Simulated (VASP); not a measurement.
Geometry relaxation of SiB (part 2 of 4)

The same run, continued: SiB (8 atoms in the cell); Kohn-Sham DFT of a periodic cell, PBE, VASP PAW PBE potentials, recommended, no spin polarisation (VASP 6.6.1); cutoff 520 eV, 8×8×4 k-mesh, Gaussian smearing of 0.15 eV. The structure was built on a prototype by a generator; it need not be a known phase.

Geometry of the input (Å; fractional positions):
```
6.3832  0.0150  -0.0240
-1.5893  2.7485  -0.0420
-0.0219  -0.1015  5.9196
Si 0.9986  0.9913  0.6930
Si 0.4851  0.9975  0.7137
Si 0.9842  0.9666  0.3029
Si 0.4940  0.9806  0.3056
B  0.3319  0.2980  0.8559
B  0.8362  0.3240  0.8744
B  0.3531  0.3316  0.1327
B  0.8365  0.3564  0.1357
```

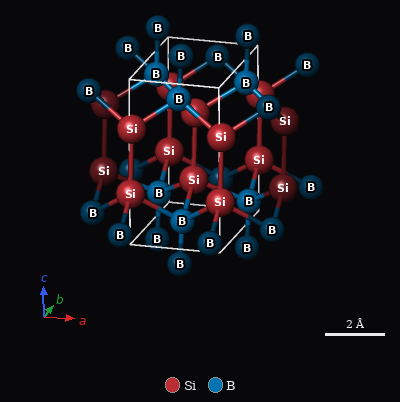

**Figure 1.** The starting structure (ball-and-stick view of the cell of the calculation, set on other vectors, seen slightly off an axis; neighbours outside the cell are drawn fainter).

Parts of OUTCAR, continued
```
 Subroutine IBZKPT returns following result:
 ===========================================

 Found    132 irreducible k-points:

 Following reciprocal coordinates:
            Coordinates               Weight
  0.000000  0.000000  0.000000      1.000000
  0.125000 -0.000000  0.000000      2.000000
  0.250000 -0.000000  0.000000      2.000000
  0.375000 -0.000000 -0.000000      2.000000
  0.500000 -0.000000  0.000000      1.000000
  0.000000  0.125000  0.000000      2.000000
  0.125000  0.125000  0.000000      2.000000
  0.250000  0.125000 -0.000000      2.000000
  0.375000  0.125000  0.000000      2.000000
  0.500000  0.125000 -0.000000      2.000000
 -0.375000  0.125000  0.000000      2.000000
 -0.250000  0.125000  0.000000      2.000000
 -0.125000  0.125000  0.000000      2.000000
  0.000000  0.250000  0.000000      2.000000
  0.125000  0.250000 -0.000000      2.000000
  0.250000  0.250000  0.000000      2.000000
  0.375000  0.250000  0.000000      2.000000
  0.500000  0.250000 -0.000000      2.000000
 -0.375000  0.250000  0.000000      2.000000
 -0.250000  0.250000  0.000000      2.000000
 -0.125000  0.250000  0.000000      2.000000
 -0.000000  0.375000  0.000000      2.000000
  0.125000  0.375000  0.000000      2.000000
  0.250000  0.375000  0.000000      2.000000
 [... further k-points ...]
   k-points           NKPTS =    132   k-points in BZ     NKDIM =    132   number of bands    NBANDS=     19
   number of dos      NEDOS =    301   number of ions     NIONS =      8
   total plane-waves  NPLWV =  23328
   dimension x,y,z NGX =    36 NGY =   18 NGZ =   36
   dimension x,y,z NGXF=    72 NGYF=   36 NGZF=   72
   ions per type =               4   4
   NGX,Y,Z   is equivalent  to a cutoff of   9.38,  9.42, 10.11 a.u.
   NGXF,Y,Z  is equivalent  to a cutoff of  18.75, 18.85, 20.22 a.u.
 SYSTEM =  unknown system
   PREC   = normal    normal or accurate (medium, high low for compatibility)
   ISTART =      0    job   : 0-new  1-cont  2-samecut
   ICHARG =      2    charge: 1-file 2-atom 10-const
   ISPIN  =      1    spin polarized calculation?
   LNONCOLLINEAR =      F non collinear calculations
   LSORBIT =      F    spin-orbit coupling
   LASPH  =      T    aspherical Exc in radial PAW
   ENCUT  =  520.0 eV  38.22 Ry    6.18 a.u.  11.87  5.90 11.01*2*pi/ulx,y,z
   NELM   =     80;   NELMIN=  2; NELMDL= -5     # of ELM steps
   EDIFF  = 0.1E-04   stopping-criterion for ELM
   LREAL  =      T    real-space projection
   EDIFFG = -.3E-01   stopping-criterion for IOM
   NSW    =    110    number of steps for IOM
   IBRION =      2    ionic relax: 0-MD 1-quasi-New 2-CG
   NFREE  =      1    steps in history (QN), initial steepest desc. (CG)
   ISIF   =      3    stress and relaxation
   ISYM   =      0    0-nonsym 1-usesym 2-fastsym
   POTIM  = 0.5000    time-step for ionic-motion
   TEBEG  =    0.0;   TEEND  =   0.0 temperature during run
   PSTRESS=    0.0 pullay stress
   NELECT =      28.0000    total number of electrons
   NUPDOWN=      -1.0000    fix difference up-down
   EMIN   =  10.00;   EMAX   =-10.00  energy-range for DOS
   EFERMI =   0.00;   METHOD = LEGACY
   ISMEAR =     0;   SIGMA  =   0.15  broadening in eV -4-tet -1-fermi 0-gaus
   EFERMI_NEDOS =   21; number of points for ismear=-14 and -15
   IALGO  =     68    algorithm
   IMIX   =      4    mixing-type and parameters
     AMIX     =   0.40;   BMIX     =  1.00
     AMIX_MAG =   1.60;   BMIX_MAG =  1.00
  volume/ion in A,a.u.               =      13.00        87.70
  Fermi-wavevector in a.u.,A,eV,Ry     =   1.057225  1.997865 15.207556  1.117724
  Thomas-Fermi vector in A             =   2.192489
   LORBIT       =      0    0 simple, 1 ext, 2 COOP (PROOUT), +10 PAW based schemes
   GGA     = PE    functional components
   LHFCALC =     F    Hartree Fock is set to
   AEXX    =    0.0000 exact exchange contribution
   IVDW    =     0    specifies the selected vdW correction
   LEPSILON=     F    determine dielectric tensor
   LRPA    =     F    only Hartree local field effects (RPA)
 conjugate gradient relaxation of ions
 non-spin polarized calculation
 RMM-DIIS sequential band-by-band and
 Gauss-broadening in eV      SIGMA  =   0.15
  energy-cutoff  :      520.00
  volume of cell :      103.96
 maximum number of plane-waves:      2823
   NGX = 23   NGY = 11   NGZ = 23

--------------------------------------- Ionic step        1  -------------------------------------------

 number of electron      28.0000000 magnetization

 Free energy of the ion-electron system (eV)
  ---------------------------------------------------
  ext. energy  EPLUGINS =         0.00000000
  ---------------------------------------------------
  free energy    TOTEN  =       -44.93111589 eV

  energy without entropy =      -44.90135867  energy(sigma->0) =      -44.91623728

------------------------ aborting loop because EDIFF is reached ----------------------------------------

  FORCE on cell =-STRESS in cart. coord.  units (eV):
  Direction    XX          YY          ZZ          XY          YZ          ZX
  --------------------------------------------------------------------------------------
  -------------------------------------------------------------------------------------
  Total        0.3342638      1.3653045      1.8276346     -2.8776166      3.5139956     -0.9387117
  in kB        5.1513274     21.0406592     28.1656108    -44.3468463     54.1540614    -14.4664521
  external PRESSURE =      18.1191992 kB  Pullay stress =       0.0000000 kB

 VOLUME and BASIS-vectors are now :
 -----------------------------------------------------------------------------
  energy-cutoff  :      520.00
  volume of cell :      103.96
      direct lattice vectors                 reciprocal lattice vectors
     6.383228530  0.014975710 -0.023977330     0.156456211  0.090503934  0.002131548
    -1.589322460  2.748488040 -0.042040520    -0.000829300  0.363452127  0.006228496
    -0.021937580 -0.101494810  5.919617370     0.000627834  0.002947785  0.168982705

 POSITION                                       TOTAL-FORCE (eV/Angst)
 -----------------------------------------------------------------------------------
      4.78352      2.66926      4.03647        -0.150029     -0.074880      1.246797
      1.49538      2.67649      4.17101         2.101128     -1.032705     -0.967512
      4.73922      2.64073      1.72883         0.147467      1.530870     -0.644771
      1.58830      2.67142      1.75608         0.263719      0.149932      0.190333
      1.62589      0.73723      5.04586        -1.673788      1.197280      0.774358
      4.80380      0.81433      5.14228        -0.112282     -0.182124     -2.577762
      1.72426      0.90330      0.76308        -0.818672     -0.285583      0.200105
      4.77041      0.97834      0.76811         0.242456     -1.302791      1.778452
 -----------------------------------------------------------------------------------
    total drift:                                0.007070     -0.008814     -0.028137

  FREE ENERGIE OF THE ION-ELECTRON SYSTEM (eV)
  ---------------------------------------------------
  free  energy   TOTEN  =       -44.9311158929 eV

  energy  without entropy=      -44.9013586652  energy(sigma->0) =      -44.91623728

--------------------------------------- Ionic step        2  -------------------------------------------

 number of electron      27.9999998 magnetization

------------------------ aborting loop because EDIFF is reached ----------------------------------------

  FORCE on cell =-STRESS in cart. coord.  units (eV):
  Direction    XX          YY          ZZ          XY          YZ          ZX
  --------------------------------------------------------------------------------------
  -------------------------------------------------------------------------------------
  Total       -0.7350170      0.1561170     -5.6019877      0.1127998     -0.3905981      1.4724488
  in kB      -11.0984988      2.3573111    -84.5880462      1.7032376     -5.8978935     22.2334592
  external PRESSURE =     -31.1097446 kB  Pullay stress =       0.0000000 kB

 VOLUME and BASIS-vectors are now :
 -----------------------------------------------------------------------------
  energy-cutoff  :      520.00
  volume of cell :      106.11
      direct lattice vectors                 reciprocal lattice vectors
     6.395971198 -0.096177138 -0.060058061     0.157748616  0.092457788  0.001053678
    -1.639982576  2.797805622  0.024734910     0.005409646  0.360606018 -0.001367256
    -0.053730009  0.023490246  5.982832360     0.001561178 -0.000562730  0.167161144

 POSITION                                       TOTAL-FORCE (eV/Angst)
 -----------------------------------------------------------------------------------
      4.71646      2.69152      4.17121        -0.278010     -0.114365     -0.311991
      1.53104      2.70799      4.21641        -0.355650      0.204628      0.163581
      4.69919      2.69055      1.74709         0.368964      0.119774      0.125410
      1.54777      2.71033      1.83241        -0.092437     -0.113019     -0.341105
      1.50569      0.88244      5.14734         0.616052     -0.021784     -0.189882
      4.76567      0.83524      5.06313        -0.007541      0.078747      1.434745
      1.66835      0.88399      0.79056        -0.337337     -0.086618      0.628243
      4.77103      0.85814      0.85564         0.085958     -0.067363     -1.509000
 -----------------------------------------------------------------------------------
    total drift:                                0.011924      0.043269     -0.000118

  FREE ENERGIE OF THE ION-ELECTRON SYSTEM (eV)
  ---------------------------------------------------
  free  energy   TOTEN  =       -45.3166234793 eV

  energy  without entropy=      -45.2819390350  energy(sigma->0) =      -45.29928126

--------------------------------------- Ionic step        3  -------------------------------------------

 number of electron      27.9999999 magnetization

------------------------ aborting loop because EDIFF is reached ----------------------------------------

  FORCE on cell =-STRESS in cart. coord.  units (eV):
  Direction    XX          YY          ZZ          XY          YZ          ZX
  --------------------------------------------------------------------------------------
  -------------------------------------------------------------------------------------
  Total       -1.1032645      0.2242759     -3.6583036     -0.7317722      0.7599167      0.9310982
  in kB      -16.7761193      3.4103142    -55.6277652    -11.1272481     11.5552105     14.1581774
  external PRESSURE =     -22.9978568 kB  Pullay stress =       0.0000000 kB

 VOLUME and BASIS-vectors are now :
 -----------------------------------------------------------------------------
  energy-cutoff  :      520.00
  volume of cell :      105.37
      direct lattice vectors                 reciprocal lattice vectors
     6.391471712 -0.056928634 -0.047317814     0.157286457  0.091761110  0.001439386
    -1.622094292  2.780391392  0.001156245     0.003229713  0.361545294  0.001275136
    -0.042503978 -0.020642465  5.960510901     0.001248000  0.000658316  0.167782033

 POSITION                                       TOTAL-FORCE (eV/Angst)
 -----------------------------------------------------------------------------------
      4.74011      2.68383      4.12371        -0.209921     -0.108344      0.090459
      1.51861      2.69648      4.20012         0.176450     -0.057038     -0.066568
      4.71319      2.67293      1.74078         0.282968      0.574711     -0.078036
      1.56206      2.69660      1.80548         0.049521     -0.034491     -0.129916
      1.54797      0.83148      5.11176         0.169251      0.237094     -0.035962
      4.77923      0.82754      5.09090        -0.133112      0.019417      0.574469
      1.68810      0.89090      0.78086        -0.514724     -0.142429      0.470949
      4.77089      0.90072      0.82468         0.179567     -0.488919     -0.825395
 -----------------------------------------------------------------------------------
    total drift:                                0.007499     -0.018870      0.001782

  FREE ENERGIE OF THE ION-ELECTRON SYSTEM (eV)
  ---------------------------------------------------
  free  energy   TOTEN  =       -45.4110132855 eV

  energy  without entropy=      -45.3781462365  energy(sigma->0) =      -45.39457976

[... ionic steps 4 to 18 ...]

--------------------------------------- Ionic step       19  -------------------------------------------

 number of electron      27.9999997 magnetization

------------------------ aborting loop because EDIFF is reached ----------------------------------------

  FORCE on cell =-STRESS in cart. coord.  units (eV):
  Direction    XX          YY          ZZ          XY          YZ          ZX
  --------------------------------------------------------------------------------------
  -------------------------------------------------------------------------------------
  Total       -0.0485999     -0.0300079      0.0872909      0.0004870     -0.0070117     -0.0267021
  in kB       -0.7476676     -0.4616467      1.3428965      0.0074925     -0.1078697     -0.4107892
  external PRESSURE =       0.0445274 kB  Pullay stress =       0.0000000 kB

 VOLUME and BASIS-vectors are now :
 -----------------------------------------------------------------------------
  energy-cutoff  :      520.00
  volume of cell :      104.14
      direct lattice vectors                 reciprocal lattice vectors
     6.406233329 -0.047571707  0.000059033     0.156768329  0.090274072 -0.000054363
    -1.621024890  2.815042015 -0.001080060     0.002649246  0.356760012 -0.000066011
     0.001399237  0.001062738  5.799766511    -0.000001102  0.000065519  0.172420722

 POSITION                                       TOTAL-FORCE (eV/Angst)
 -----------------------------------------------------------------------------------
      4.78353      2.73556      4.09490         0.011098     -0.006153      0.008965
      1.58214      2.74999      4.09797         0.018507      0.016507      0.003231
      4.78280      2.73282      1.72051         0.004772      0.019194     -0.003781
      1.58410      2.75454      1.72333        -0.007324      0.003338     -0.008599
      1.61406      0.89515      4.99139        -0.025723     -0.007587     -0.016455
      4.81103      0.87868      4.98887         0.004862     -0.013188     -0.020083
      1.61076      0.89624      0.82973        -0.000343     -0.001275      0.009563
      4.81207      0.87618      0.82670        -0.005849     -0.010837      0.027159
 -----------------------------------------------------------------------------------
    total drift:                               -0.003527      0.045356      0.012151

  FREE ENERGIE OF THE ION-ELECTRON SYSTEM (eV)
  ---------------------------------------------------
  free  energy   TOTEN  =       -45.5625130800 eV

  energy  without entropy=      -45.5375219831  energy(sigma->0) =      -45.55001753

--------------------------------------- Ionic step       20  -------------------------------------------

 number of electron      27.9999997 magnetization

------------------------ aborting loop because EDIFF is reached ----------------------------------------

  FORCE on cell =-STRESS in cart. coord.  units (eV):
  Direction    XX          YY          ZZ          XY          YZ          ZX
  --------------------------------------------------------------------------------------
  -------------------------------------------------------------------------------------
  Total        0.0270333     -0.0163739     -0.0639962      0.0033443     -0.0004777      0.0065957
  in kB        0.4158908     -0.2519025     -0.9845430      0.0514503     -0.0073488      0.1014713
  external PRESSURE =      -0.2735182 kB  Pullay stress =       0.0000000 kB

 VOLUME and BASIS-vectors are now :
 -----------------------------------------------------------------------------
  energy-cutoff  :      520.00
  volume of cell :      104.14
      direct lattice vectors                 reciprocal lattice vectors
     6.404216336 -0.045488530 -0.001163516     0.156788104  0.090241528 -0.000015760
    -1.619607026  2.813949454 -0.001037222     0.002534532  0.356831183 -0.000031649
     0.000288216  0.000512622  5.802654145     0.000031891  0.000081878  0.172334922

 POSITION                                       TOTAL-FORCE (eV/Angst)
```

(Continued in part 3 of 4.)

Run time: the PBE cell relaxation behind this (8 atoms in its input) took 5.5 min (wall time) on 4 MPI ranks of AMD EPYC 7R13 (Zen 3). Launch command: `mpirun -np 4 vasp_std > vasp.out`. The host was shared with other jobs.

Checking the settings:

The output of the VASP run above holds a warning:

```
You have a (more or less) 'small supercell' and for smaller cells
it is recommended to use the reciprocal-space projection scheme!
The real-space optimization is not efficient for small cells and it
is also less accurate ...
Therefore, set LREAL=.FALSE. in the INCAR file.
```

LREAL = Auto evaluates the projectors on a real-space grid. That approximation is meant to save time in large cells, and LREAL = .FALSE. avoids its error.

The run was repeated with this line in the INCAR, and nothing else changed:

```
LREAL = .FALSE.
```

The warning no longer appears.

|  | first run | second run |
| --- | --- | --- |
| relaxed volume per atom (Å³) | 13.02 | 13.01 |

Here the values hardly move, which could only be known by checking.

Both runs used VASP 6.6.1, the later one in a build with local bug fixes. The second took 12 min on one core of an Intel Xeon Platinum 8375C, on a shared host.
